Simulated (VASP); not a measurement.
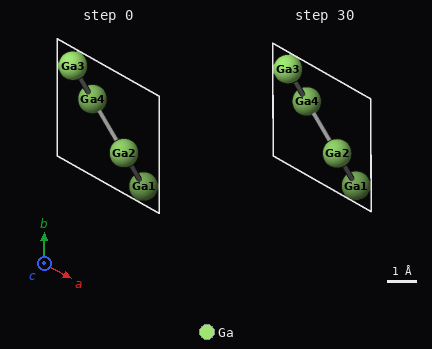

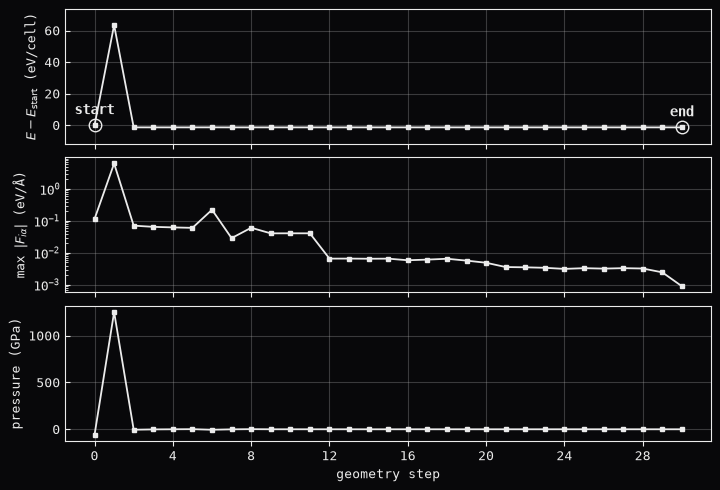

First and last geometry of a relaxation of crystalline Ga (set up in Cmce), with the history of the run. A ball-and-stick model of the cell of the calculation, seen along the c axis.

The run lets cell and atoms move.

All numbers below come from Kohn-Sham DFT of a periodic cell, PBE, VASP PAW PBE potentials, recommended (VASP).

Input file:
```
ALGO = Normal
EDIFF = 1E-7
EDIFFG = -0.002
ENCUT = 200
GGA = PE
IBRION = 2
ISIF = 3
ISMEAR = 0
LASPH = True
LCHARG = False
LREAL = False
LWAVE = False
NELM = 60
NSW = 80
PREC = Accurate
SIGMA = 0.1
```

Launched with:
```bash
cat potpaw_PBE.64/Ga_d/POTCAR > POTCAR
mpirun -np 1 vasp_std > vasp.out
```

### Did the run converge, and what did it change?

It converged. The energy falls by 1.368 eV per cell of the calculation in 30 geometry steps. Largest force component: 0.12 eV/Å at the start, 0.0009 eV/Å at the end. The pressure goes from −59.37 to 0.00 GPa. No atom moves by more than 0.005 Å relative to the cell. Cell: a = b 4.154 → 3.998 Å (−3.8 %), c 4.212 → 4.042 Å (−4.0 %), γ 119.4° → 119.9°. Volume −11.5 %. Near-neighbour distances that change, for instance: Ga1–Ga3 2.601 → 2.493 Å, Ga1–Ga4 2.523 → 2.416 Å, Ga1–Ga2 2.513 → 2.418 Å, Ga1–Ga3 (another image) 2.324 → 2.236 Å. The space group stays Cmce (No. 64). At step 1 the optimiser overshot: the energy rose above the start, and the next steps came back. The volume changes by over a tenth within one run on a fixed set of plane waves, so the end point should be relaxed again from the new cell. It ran on 1 thread of AMD EPYC 7R13 Processor (Zen 3) (shared host).

```
step  E − E(0), meV/atom  largest force component, eV/Å  pressure, GPa  volume, Å³/atom
   0                0.00                         0.1154         -59.37           15.829
   1            15861.09                         6.3059        1252.11            5.835
   2             -339.11                         0.0712          -4.78           14.147
   3             -341.07                         0.0653          -1.40           14.047
   4             -341.26                         0.0628           0.03           14.005
   5             -341.14                         0.0607           1.22           13.970
   6             -337.76                         0.2237          -5.02           14.147
   7             -341.86                         0.0290          -0.63           14.023
   8             -341.67                         0.0611           1.34           13.962
   9             -341.95                         0.0409           0.01           14.001
  10             -341.95                         0.0410           0.13           14.000
  11             -341.95                         0.0409           0.09           14.000
  12             -341.97                         0.0066           0.05           14.002
  13             -341.97                         0.0066           0.05           14.002
  14             -341.98                         0.0065          -0.15           14.007
  15             -341.98                         0.0066          -0.09           14.005
  16             -341.98                         0.0059           0.05           14.000
  17             -341.98                         0.0061           0.03           14.002
  18             -341.98                         0.0065          -0.01           14.002
  19             -341.98                         0.0057           0.02           14.002
  21             -341.98                         0.0036          -0.07           14.004
  22             -341.98                         0.0035          -0.01           14.003
  23             -341.98                         0.0034           0.01           14.003
  24             -341.98                         0.0031           0.06           14.001
  25             -341.98                         0.0033          -0.01           14.002
  26             -341.98                         0.0032           0.04           14.002
  27             -341.98                         0.0033           0.01           14.002
  28             -341.98                         0.0032           0.02           14.002
  29             -341.98                         0.0025           0.01           14.002
  30             -341.98                         0.0009           0.00           14.002
```

Run time: the PBE cell relaxation behind this (4 atoms in its input) took 20 min of wall time on one MPI rank of AMD EPYC 7R13 (Zen 3). The machine was shared with other jobs, which can slow a run.

Checking the settings:

A setting needs another look in the VASP run above. ENCUT = 200 eV lies below the default cutoff (ENMAX) of the Ga_d potential. An incomplete basis shows most in the stress, where it acts as a false pressure (Pulay stress), and so also in a relaxed cell. The usual choice for stresses is about 1.3 times the largest ENMAX.

The run was repeated with this line in the INCAR, and nothing else changed:

```
ENCUT = 380
```

|  | first run | second run |
| --- | --- | --- |
| relaxed volume per atom (Å³) | 14.00 | 20.34 |
| relaxed length of the first cell vector (Å) | 3.998 | 4.498 |
| relaxed length of the third cell vector (Å) | 4.042 | 4.590 |

With the change the relaxed volume per atom grows by 6.34 Å³ (45 %). As far as this setting goes, the second run's values are the better ones. But the second run ends far from its input cell, whose plane waves it kept, so it should be relaxed again from there. The other settings and the input cell are as before, and weren't tested.

Both runs used VASP 6.6.1, the later one in a build with local bug fixes that don't change this comparison. The second took 35 min on one core of an Intel Xeon Platinum 8375C, on a shared host.
